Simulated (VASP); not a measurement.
Run report: Sn, efg calculation

- system: Sn (2 atoms in the cell)
- method: Kohn-Sham DFT of a periodic cell, PBEsol, VASP PAW PBE potentials, recommended, no spin polarisation (VASP 6.6.1)

The structure derives from an entry of the Crystallography Open Database.

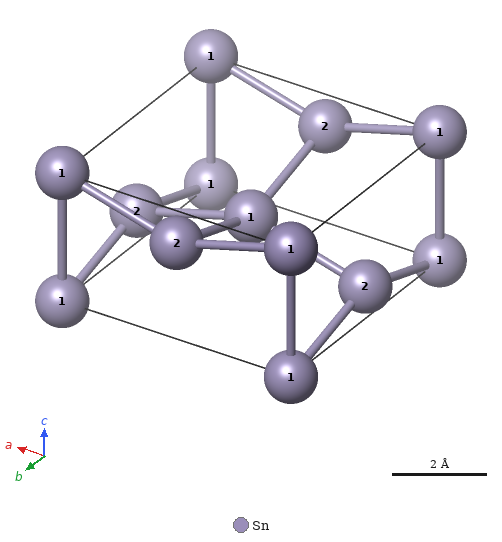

Fig. 1: The structure (ball-and-stick view of the cell 2 times as large as that of the calculation, set on its symmetry axes, seen at an oblique angle; atoms are numbered from 1 in the order of the input). Near neighbours in the crystal (not all of them lie inside the picture): Sn has 6 Sn at 3.03 to 3.19 Å.

### INCAR
```
SYSTEM = Sn
ALGO     = Normal         ! electronic algorithm
EDIFF    = 1E-7           ! SCF threshold, eV
ENCUT    = 200            ! plane-wave cutoff, eV
GGA      = PS             ! functional
ISIF     = 2              ! what is computed and relaxed
ISMEAR   = -1             ! smearing method
LASPH    = .True.         ! aspherical terms in the spheres
LCHARG   = .False.        ! write CHGCAR
LEFG     = .True.       
LREAL    = .False.        ! projectors in reciprocal space
LWAVE    = .False.        ! write WAVECAR
NELM     = 100            ! most SCF steps
PREC     = Accurate       ! precision mode
SIGMA    = 0.05           ! smearing width, eV
```

### KPOINTS
```
k-points
0
Gamma
  12 12 12
  0 0 0
```

### POSCAR
```
Sn
1.0
   -2.9196440750      2.9196440750      1.5938000000
    2.9196440750     -2.9196440750      1.5938000000
    2.9196440750      2.9196440750     -1.5938000000
Sn
2
Direct
    0.0000000000      0.0000000000      0.0000000000
    0.7500000000      0.2500000000      0.5000000000
```

Machine: 1 thread of Intel Xeon (Sapphire Rapids), 64 GiB of memory available, shared host.

Command:
```bash
mpirun -np 1 vasp_std > vasp.out
```

### OSZICAR
```
N       E                     dE             d eps       ncg     rms          rms(c)
DAV:   1     0.140702868316E+03    0.14070E+03   -0.97316E+03  5910   0.122E+03
DAV:   2    -0.203340954839E+00   -0.14091E+03   -0.13924E+03  5998   0.298E+02
DAV:   3    -0.827833849768E+01   -0.80750E+01   -0.80141E+01  6690   0.808E+01
DAV:   4    -0.838906924935E+01   -0.11073E+00   -0.11062E+00  6464   0.968E+00
DAV:   5    -0.839119393637E+01   -0.21247E-02   -0.21246E-02  6452   0.125E+00    0.254E+00
DAV:   6    -0.833661758916E+01    0.54576E-01   -0.86710E-02  7568   0.396E+00    0.132E+00
DAV:   7    -0.832422765183E+01    0.12390E-01   -0.47798E-02  7550   0.287E+00    0.209E-01
DAV:   8    -0.832356129368E+01    0.66636E-03   -0.26696E-03  6792   0.624E-01    0.230E-02
DAV:   9    -0.832355993600E+01    0.13577E-05   -0.59012E-05  6282   0.853E-02    0.107E-02
DAV:  10    -0.832355998733E+01   -0.51339E-07   -0.39608E-06  6702   0.158E-02    0.155E-03
DAV:  11    -0.832356010981E+01   -0.12247E-06   -0.33080E-07  5054   0.725E-03    0.676E-04
DAV:  12    -0.832355993793E+01    0.17188E-06   -0.62337E-08  3154   0.321E-03    0.134E-04
DAV:  13    -0.832355995392E+01   -0.15989E-07   -0.66405E-09  3052   0.881E-04
   1 F= -.83235600E+01 E0= -.83196669E+01  d E =-.778620E-02
```

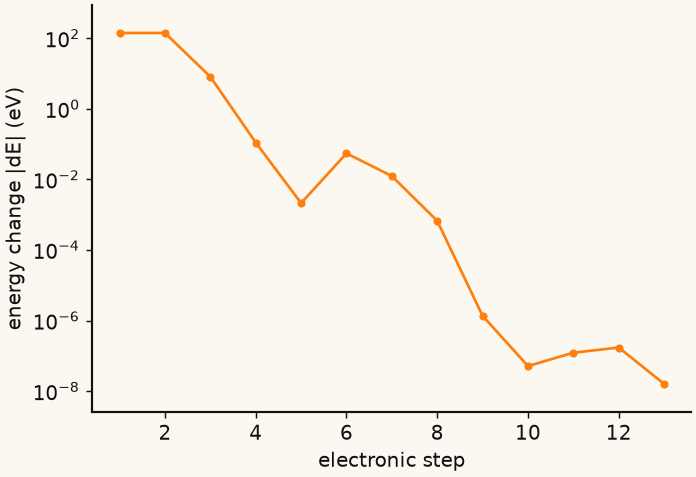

Fig. 2: Convergence of the self-consistent field: energy change |dE| against the electronic step. It takes 13 electronic steps. The density is held fixed in the first few steps, and dE rises again when its update begins.

### Parts of OUTCAR
```
SYSTEM = Sn
   EDIFF = 1E-7
   ENCUT = 200
   GGA = PS
   ISIF = 2
   ISMEAR = -1
   LASPH = .True.
   LREAL = .False.
   NELM = 100
   PREC = Accurate

 ion  position               nearest neighbor table
   1  0.000  0.000  0.000-   2 3.03   2 3.03   2 3.03   2 3.03
   2  0.750  0.250  0.500-   1 3.03   1 3.03   1 3.03   1 3.03

  LATTYP: Found a body centered tetragonal cell.
 ALAT       =     5.8392881500
 C/A-ratio  =     0.5458884573

  Lattice vectors:

 A1 = (  -2.9196440750,   2.9196440750,   1.5938000000)
 A2 = (   2.9196440750,  -2.9196440750,   1.5938000000)
 A3 = (   2.9196440750,   2.9196440750,  -1.5938000000)

Analysis of symmetry for initial positions (statically):
=====================================================================
 Subroutine PRICEL returns:
 Original cell was already a primitive cell.

 Routine SETGRP: Setting up the symmetry group for a
 body centered tetragonal supercell.

 Subroutine GETGRP returns: Found 16 space group operations
 (whereof  8 operations were pure point group operations)
 out of a pool of 16 trial point group operations.

The static configuration has the point symmetry D_2d.
 The point group associated with its full space group is D_4h.

Analysis of symmetry for dynamics (positions and initial velocities):
=====================================================================
 Subroutine PRICEL returns:
 Original cell was already a primitive cell.

 Routine SETGRP: Setting up the symmetry group for a
 body centered tetragonal supercell.

 Subroutine GETGRP returns: Found 16 space group operations
 (whereof  8 operations were pure point group operations)
 out of a pool of 16 trial point group operations.

The dynamic configuration has the point symmetry D_2d.
 The point group associated with its full space group is D_4h.

 Subroutine INISYM returns: Found 16 space group operations
 (whereof  8 operations are pure point group operations),
 and found     1 'primitive' translations

----------------------------------------------------------------------------------------

                                     Primitive cell

  volume of cell :      54.3443

  direct lattice vectors                    reciprocal lattice vectors
    -2.919644075  2.919644075  1.593800000     0.000000000  0.171253751  0.313715648
     2.919644075 -2.919644075  1.593800000     0.171253751  0.000000000  0.313715648
     2.919644075  2.919644075 -1.593800000     0.171253751  0.171253751  0.000000000

  length of vectors
     4.425928320  4.425928320  4.425928320     0.357414822  0.357414822  0.242189378

  position of ions in fractional coordinates (direct lattice)
     0.000000000  0.000000000  0.000000000
     0.750000000  0.250000000  0.500000000

  ion indices of the primitive-cell ions
   primitive index   ion index
                 1           1
                 2           2

----------------------------------------------------------------------------------------

 KPOINTS: k-points

Automatic generation of k-mesh.
 Grid dimensions read from file:
 generate k-points for:   12   12   12

 Generating k-lattice:

  Cartesian coordinates                     Fractional coordinates (reciprocal lattice)
     0.000000000  0.014271146  0.026142971     0.083333333 -0.000000000  0.000000000
     0.014271146  0.000000000  0.026142971    -0.000000000  0.083333333  0.000000000
     0.014271146  0.014271146  0.000000000     0.000000000  0.000000000  0.083333333

  Length of vectors
     0.029784569  0.029784569  0.020182448

  Shift w.r.t. Gamma in fractional coordinates (k-lattice)
     0.000000000  0.000000000  0.000000000

 Subroutine IBZKPT returns following result:
 ===========================================

 Found    163 irreducible k-points:

 Following reciprocal coordinates:
            Coordinates               Weight
  0.000000  0.000000  0.000000      1.000000
  0.083333  0.000000  0.000000      8.000000
  0.166667  0.000000 -0.000000      8.000000
  0.250000  0.000000  0.000000      8.000000
  0.333333  0.000000 -0.000000      8.000000
  0.416667  0.000000  0.000000      8.000000
  0.500000  0.000000  0.000000      4.000000
  0.083333  0.083333  0.000000      8.000000
  0.166667  0.083333  0.000000     16.000000
  0.250000  0.083333 -0.000000     16.000000
  0.333333  0.083333 -0.000000     16.000000
  0.416667  0.083333  0.000000     16.000000
  0.500000  0.083333 -0.000000     16.000000
 -0.416667  0.083333  0.000000     16.000000
 -0.333333  0.083333  0.000000     16.000000
 -0.250000  0.083333  0.000000     16.000000
 -0.166667  0.083333  0.000000     16.000000
 -0.083333  0.083333  0.000000      4.000000
  0.166667  0.166667 -0.000000      8.000000
  0.250000  0.166667  0.000000     16.000000
  0.333333  0.166667  0.000000     16.000000
  0.416667  0.166667  0.000000     16.000000
  0.500000  0.166667  0.000000     16.000000
 -0.416667  0.166667  0.000000     16.000000
 [... further k-points ...]
   k-points           NKPTS =    163   k-points in BZ     NKDIM =    163   number of bands    NBANDS=     18
   number of dos      NEDOS =    301   number of ions     NIONS =      2
   total plane-waves  NPLWV =   8000
   dimension x,y,z NGX =    20 NGY =   20 NGZ =   20
   dimension x,y,z NGXF=    40 NGYF=   40 NGZF=   40
   ions per type =               2
   NGX,Y,Z   is equivalent  to a cutoff of   7.51,  7.51,  7.51 a.u.
   NGXF,Y,Z  is equivalent  to a cutoff of  15.02, 15.02, 15.02 a.u.
 SYSTEM =  Sn
   PREC   = accura    normal or accurate (medium, high low for compatibility)
   ISTART =      0    job   : 0-new  1-cont  2-samecut
   ICHARG =      2    charge: 1-file 2-atom 10-const
   ISPIN  =      1    spin polarized calculation?
   LNONCOLLINEAR =      F non collinear calculations
   LSORBIT =      F    spin-orbit coupling
   LASPH  =      T    aspherical Exc in radial PAW
   ENCUT  =  200.0 eV  14.70 Ry    3.83 a.u.   5.10  5.10  5.10*2*pi/ulx,y,z
   NELM   =    100;   NELMIN=  2; NELMDL= -5     # of ELM steps
   EDIFF  = 0.1E-06   stopping-criterion for ELM
   LREAL  =      F    real-space projection
   EDIFFG = 0.1E-05   stopping-criterion for IOM
   NSW    =      0    number of steps for IOM
   IBRION =     -1    ionic relax: 0-MD 1-quasi-New 2-CG
   NFREE  =      0    steps in history (QN), initial steepest desc. (CG)
   ISIF   =      2    stress and relaxation
   ISYM   =      2    0-nonsym 1-usesym 2-fastsym
   POTIM  = 0.5000    time-step for ionic-motion
   TEBEG  =    0.0;   TEEND  =   0.0 temperature during run
   PSTRESS=    0.0 pullay stress
   NELECT =      28.0000    total number of electrons
   NUPDOWN=      -1.0000    fix difference up-down
   EMIN   =  10.00;   EMAX   =-10.00  energy-range for DOS
   EFERMI =   0.00;   METHOD = LEGACY
   ISMEAR =    -1;   SIGMA  =   0.05  broadening in eV -4-tet -1-fermi 0-gaus
   EFERMI_NEDOS =   21; number of points for ismear=-14 and -15
   IALGO  =     38    algorithm
   IMIX   =      4    mixing-type and parameters
     AMIX     =   0.40;   BMIX     =  1.00
     AMIX_MAG =   1.60;   BMIX_MAG =  1.00
  volume/ion in A,a.u.               =      27.17       183.37
  Fermi-wavevector in a.u.,A,eV,Ry     =   1.312430  2.480134 23.435677  1.722474
  Thomas-Fermi vector in A             =   2.442823
   LORBIT       =      0    0 simple, 1 ext, 2 COOP (PROOUT), +10 PAW based schemes
   GGA     = PS    functional components
   LHFCALC =     F    Hartree Fock is set to
   AEXX    =    0.0000 exact exchange contribution
   IVDW    =     0    specifies the selected vdW correction
   LEPSILON=     F    determine dielectric tensor
   LRPA    =     F    only Hartree local field effects (RPA)
 non-spin polarized calculation
  energy-cutoff  :      200.00
  volume of cell :       54.34
 maximum number of plane-waves:       368
   NGX = 11   NGY = 11   NGZ = 11

 number of electron      27.9999904 magnetization

 Free energy of the ion-electron system (eV)
  ---------------------------------------------------
  ext. energy  EPLUGINS =         0.00000000
  ---------------------------------------------------
  free energy    TOTEN  =        -8.32355995 eV

  energy without entropy =       -8.31577376  energy(sigma->0) =       -8.31966686

 E-fermi :   7.7835     XC(G=0): -10.4434

 val. band max:        7.7800179704   @ k =  -0.4167   0.1667   0.0000
 cond. band min:       7.7870178552   @ k =   0.4167   0.4167   0.0000
 fundamental gap:      0.0069998848
 Fermi energy:         7.7835342131

 k-point     1 :       0.0000    0.0000    0.0000
  band No.  band energies     occupation
      1     -13.8549      2.00000
      2     -13.7710      2.00000
      3     -13.7117      2.00000
      4     -13.6996      2.00000
      5     -13.5465      2.00000
      6     -13.5464      2.00000
      7     -13.5276      2.00000
      8     -13.5276      2.00000
      9     -13.4465      2.00000
     10     -13.3427      2.00000
     11      -3.3476      2.00000
     12       4.1368      2.00000
     13       5.8300      2.00000
     14       5.8301      2.00000
     15      10.7525      0.00000
     16      14.0199      0.00000
     17      14.0199      0.00000
     18      14.5845      0.00000

 k-point     2 :       0.0833    0.0000    0.0000
  band No.  band energies     occupation
      1     -13.8487      2.00000
      2     -13.7525      2.00000
      3     -13.7012      2.00000
      4     -13.6916      2.00000
      5     -13.5521      2.00000
      6     -13.5493      2.00000
      7     -13.5414      2.00000
      8     -13.5391      2.00000
      9     -13.4358      2.00000
     10     -13.3461      2.00000
     11      -3.2103      2.00000
     12       3.9426      2.00000
     13       5.8396      2.00000
     14       6.2844      2.00000
     15      10.9865      0.00000
     16      13.1724      0.00000
     17      13.5257      0.00000
     18      13.8255      0.00000

 k-point     3 :       0.1667    0.0000   -0.0000
  band No.  band energies     occupation
      1     -13.8391      2.00000
      2     -13.7139      2.00000
      3     -13.6905      2.00000
      4     -13.6514      2.00000
      5     -13.5881      2.00000
      6     -13.5733      2.00000
      7     -13.5548      2.00000
      8     -13.5548      2.00000
      9     -13.4559      2.00000
     10     -13.3603      2.00000
     11      -2.7984      2.00000
     12       3.6785      2.00000
     13       5.8909      2.00000
     14       7.3017      1.99987
     15      10.9558      0.00000
     16      11.6410      0.00000
     17      11.6470      0.00000
     18      12.9117      0.00000

 k-point     4 :       0.2500    0.0000    0.0000
  band No.  band energies     occupation
      1     -13.8182      2.00000
      2     -13.6734      2.00000
      3     -13.6711      2.00000
      4     -13.6251      2.00000
      5     -13.6137      2.00000
      6     -13.5721      2.00000
      7     -13.5647      2.00000
      8     -13.5342      2.00000
      9     -13.4637      2.00000
     10     -13.3729      2.00000
     11      -2.1137      2.00000
     12       3.5664      2.00000
     13       6.0246      2.00000
     14       8.2594      0.00015
     15       8.8617      0.00000
     16       9.9405      0.00000
     17      12.1120      0.00000
     18      12.1664      0.00000

 k-point     5 :       0.3333    0.0000   -0.0000
  band No.  band energies     occupation
      1     -13.8011      2.00000
      2     -13.6648      2.00000
      3     -13.6572      2.00000
      4     -13.6365      2.00000
      5     -13.6193      2.00000
      6     -13.5902      2.00000
      7     -13.5294      2.00000
      8     -13.4792      2.00000
      9     -13.4754      2.00000
     10     -13.3836      2.00000
     11      -1.1685      2.00000
     12       3.5588      2.00000
     13       6.2524      2.00000
     14       6.4932      2.00000
     15       8.0591      0.00805
     16      10.2284      0.00000
     17      11.2193      0.00000
     18      11.6303      0.00000

 [... the levels of 18 k-points are left out ...]

 k-point    24 :      -0.4167    0.1667    0.0000
  band No.  band energies     occupation
      1     -13.7761      2.00000
      2     -13.6849      2.00000
      3     -13.6730      2.00000
      4     -13.6463      2.00000
      5     -13.6029      2.00000
      6     -13.5789      2.00000
      7     -13.5287      2.00000
      8     -13.5026      2.00000
      9     -13.4923      2.00000
     10     -13.4174      2.00000
     11      -1.4947      2.00000
     12       2.0009      2.00000
     13       6.0628      2.00000
     14       7.7800      1.03515
     15       9.3590      0.00000
     16      10.2532      0.00000
     17      10.7917      0.00000
     18      13.1338      0.00000

 [... further k-points ...]

------------------------ aborting loop because EDIFF is reached ----------------------------------------

  FORCE on cell =-STRESS in cart. coord.  units (eV):
  Direction    XX          YY          ZZ          XY          YZ          ZX
  --------------------------------------------------------------------------------------
  -------------------------------------------------------------------------------------
  Total       -6.4632945     -6.4632945     -6.5560328      0.0000000     -0.0000000      0.0000000
  in kB     -190.5508492   -190.5508492   -193.2849602      0.0000000     -0.0000000      0.0000000
  external PRESSURE =    -191.4622195 kB  Pullay stress =       0.0000000 kB

 VOLUME and BASIS-vectors are now :
 -----------------------------------------------------------------------------
  energy-cutoff  :      200.00
  volume of cell :       54.34
      direct lattice vectors                 reciprocal lattice vectors
    -2.919644075  2.919644075  1.593800000     0.000000000  0.171253751  0.313715648
     2.919644075 -2.919644075  1.593800000     0.171253751  0.000000000  0.313715648
     2.919644075  2.919644075 -1.593800000     0.171253751  0.171253751  0.000000000

 POSITION                                       TOTAL-FORCE (eV/Angst)
 -----------------------------------------------------------------------------------
      0.00000      0.00000      0.00000         0.000000     -0.000000     -0.000000
      0.00000      2.91964      0.79690        -0.000000      0.000000      0.000000
 -----------------------------------------------------------------------------------
    total drift:                                0.000000     -0.000000     -0.000000

  FREE ENERGIE OF THE ION-ELECTRON SYSTEM (eV)
  ---------------------------------------------------
  free  energy   TOTEN  =        -8.3235599539 eV

  energy  without entropy=       -8.3157737581  energy(sigma->0) =       -8.31966686

 Electric field gradients (V/A^2)
---------------------------------------------------------------------
 ion       V_xx      V_yy      V_zz      V_xy      V_xz      V_yz
---------------------------------------------------------------------
   1     -19.897   -19.897    39.795     0.006     0.002     0.002
   2     -19.897   -19.897    39.795     0.006     0.002     0.002
---------------------------------------------------------------------

 Electric field gradients after diagonalization (V/A^2)
 (convention: |V_zz| > |V_xx| > |V_yy|)
----------------------------------------------------------------------
 ion       V_xx      V_yy      V_zz     asymmetry (V_yy - V_xx)/ V_zz
----------------------------------------------------------------------
   1     -19.903   -19.892    39.795       0.000
   2     -19.903   -19.892    39.795       0.000
----------------------------------------------------------------------

           NMR quadrupolar parameters

 Cq : quadrupolar parameter    Cq=e*Q*V_zz/h
 eta: asymmetry parameters     (V_yy - V_xx)/ V_zz
 Q  : nuclear electric quadrupole moment in mb (millibarn)
----------------------------------------------------------------------
 ion       Cq(MHz)       eta       Q (mb)
----------------------------------------------------------------------
   1       0.096       0.000       1.000
   2       0.096       0.000       1.000
----------------------------------------------------------------------
```

### CONTCAR
```
Sn
   1.00000000000000
    -2.9196440749999999    2.9196440749999999    1.5938000000000001
     2.9196440749999999   -2.9196440749999999    1.5938000000000001
     2.9196440749999999    2.9196440749999999   -1.5938000000000001
  Sn
     2
Direct
     0.0000000000000000    0.0000000000000000    0.0000000000000000
     0.7500000000000000    0.2500000000000000    0.5000000000000000

  0.00000000E+00  0.00000000E+00  0.00000000E+00
  0.00000000E+00  0.00000000E+00  0.00000000E+00
```

### Results in brief

| quantity | value |
| --- | --- |
| outcome | converged |
| space group (tolerance 0.01 Å) | I4₁/amd (141) |
| electrons treated | 28 |
| free energy | −8.3236 eV |
| Fermi energy | 7.784 eV |
| gap on the k-point mesh | none (metallic) |
| pressure | −19.15 GPa |
| largest force (length of the vector) | under 0.001 eV/Å |
| wall time | 20 s |
| peak memory | 0.14 GiB |

### Remarks

The cell is under a tension of 19.1 GPa at this level, so it is not at its volume of zero pressure.

A second look at the settings:

There is a fault in the input of the VASP run above. ENCUT = 200 eV lies below the default cutoff (ENMAX) of the Sn_d potential. An incomplete basis shows most in the stress, where it acts as a false pressure (Pulay stress), and so also in a relaxed cell. The usual choice for stresses is about 1.3 times the largest ENMAX.

The run was repeated with this line in the INCAR, and nothing else changed:

```
ENCUT = 320
```

|  | first run | second run |
| --- | --- | --- |
| pressure (GPa) | -19.15 | -1.21 |

With the change the pressure rises by 17.94 GPa. As far as this setting goes, the second run's values are the better ones. The other settings and the input cell are as before, and weren't tested. The first pressure is no guide to how far the cell lies from equilibrium.

Both runs used VASP 6.6.1, the later one in a build with local bug fixes that don't change this comparison. The second took 25 s on one core of an Intel Xeon 6975P-C, on a shared host.
